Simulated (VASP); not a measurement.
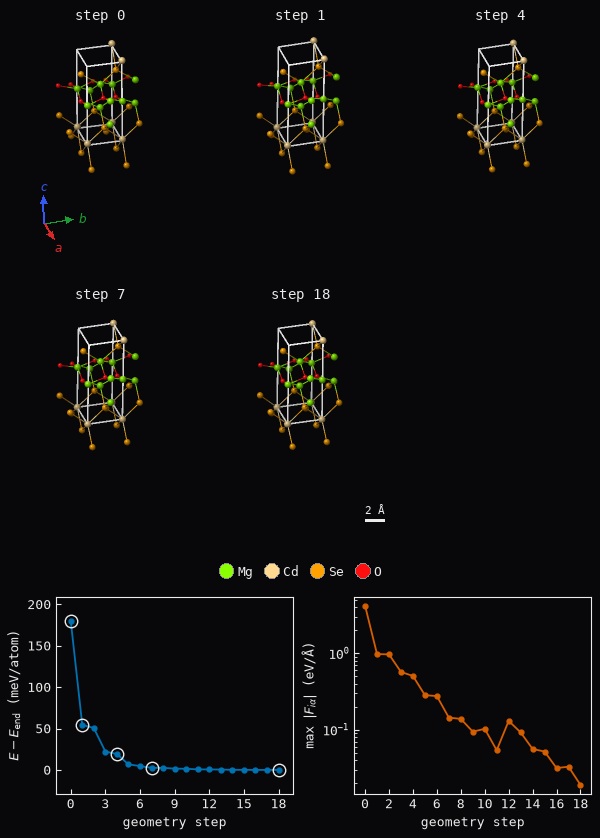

Frames of a relaxation of a crystal of Mg3CdSe2O2 (a generated structure, set up in P1), marked on the history of the run. Style: ball-and-stick. Shown: the cell of the calculation, reduced to other axes, from a free direction. Lengths and directions refer to the drawn axes.

The run lets cell and atoms move.

Method: Kohn-Sham DFT of a periodic cell, PBE, VASP PAW PBE potentials, recommended (VASP 6.6.1).

The input:
```
SYSTEM = Mg3CdSe2O2
  PREC = Normal
  ENCUT = 520
  EDIFF = 1E-5
  ISMEAR = 0
  SIGMA = 0.05
  LREAL = Auto
  LASPH = .True.
  NELM = 80
  ALGO = Fast
  ISIF = 3
  LWAVE = .False.
  LCHARG = .False.
  GGA = PE
  IBRION = 2
  NSW = 110
  EDIFFG = -0.03
  ISYM = 0
```

Launched with:
```bash
cat potpaw_PBE.64/Mg/POTCAR potpaw_PBE.64/Cd/POTCAR potpaw_PBE.64/Se/POTCAR potpaw_PBE.64/O/POTCAR > POTCAR
mpirun -np 1 vasp_std > vasp.out
```

Q: Describe the path.

A: After 18 geometry steps the energy has fallen by 180 meV per atom. Largest force component: 4.2 eV/Å at the start, 0.019 eV/Å at the end. Pressure: 3.64 GPa at the start and 0.01 GPa at the end. The atom that moves furthest relative to the cell is a Se atom (0.24 Å roughly along [−1 1 1]). Largest moves by element: Se 0.24 Å, O 0.23 Å, Mg 0.20 Å, Cd 0.19 Å. The volume changes by +0.1 %, with a 3.825 → 3.890 Å (+1.7 %), b 3.975 → 3.887 Å (−2.2 %), c 9.755 → 9.812 Å (+0.6 %), α 91.8° → 90.1°, β 91.0° → 89.8°, γ 90.7° → 90.0°. Near-neighbour distances that change, for instance: Cd–Se 2.953 → 2.628 Å, Mg–O 1.753 → 2.038 Å, Mg–O 2.317 → 2.037 Å, Mg–Se 2.320 → 2.546 Å. Bond angles that change, for instance: Mg–O–Mg 111.6° → 97.2°, Se–Cd–Se 83.2° → 95.4°, Cd–Se–Cd 83.2° → 95.4°. The space group stays P1 (No. 1). It ran on 1 thread of Intel(R) Xeon(R) Platinum 8375C CPU @ 2.90GHz (Ice Lake) (shared host). From step 0 to 1: an O atom moves most (0.22 Å), volume +6.1 %, energy −126 meV per atom. From step 1 to 4: a Mg atom moves most (0.06 Å), volume −7.2 %, energy −35.3 meV per atom. From step 4 to 7: a Se atom moves most (0.07 Å), volume +2.1 %, energy −16.7 meV per atom. From step 7 to 18: an O atom moves most (0.06 Å), volume −0.4 %, energy −2.5 meV per atom.

The PBE cell relaxation behind this (8 atoms in its input) took 5.9 min of wall time on one MPI rank of Intel Xeon Platinum 8375C (Ice Lake). The machine was shared with other jobs, which can slow a run.

Follow-up:

There is a warning in the output of the VASP run above:

```
You have a (more or less) 'small supercell' and for smaller cells
it is recommended to use the reciprocal-space projection scheme!
The real-space optimization is not efficient for small cells and it
is also less accurate ...
Therefore, set LREAL=.FALSE. in the INCAR file.
```

LREAL = Auto evaluates the projectors on a real-space grid. That approximation is meant to save time in large cells, and LREAL = .FALSE. avoids its error.

So the calculation was run again with this line in the INCAR, all else as before:

```
LREAL = .FALSE.
```

The warning no longer appears.

|  | first run | second run |
| --- | --- | --- |
| relaxed length of the first cell vector (Å) | 3.887 | 3.888 |
| relaxed length of the second cell vector (Å) | 3.890 | 3.889 |
| relaxed length of the third cell vector (Å) | 9.812 | 9.810 |

Here the values hardly move, which could only be known by checking. The table's cell vectors are those of the input file, which needn't be the axes named or drawn above.

Both runs used VASP 6.6.1, the later one in a build with local bug fixes. The second took 6.1 min on one core of an Intel Xeon 6975P-C, on a shared host.
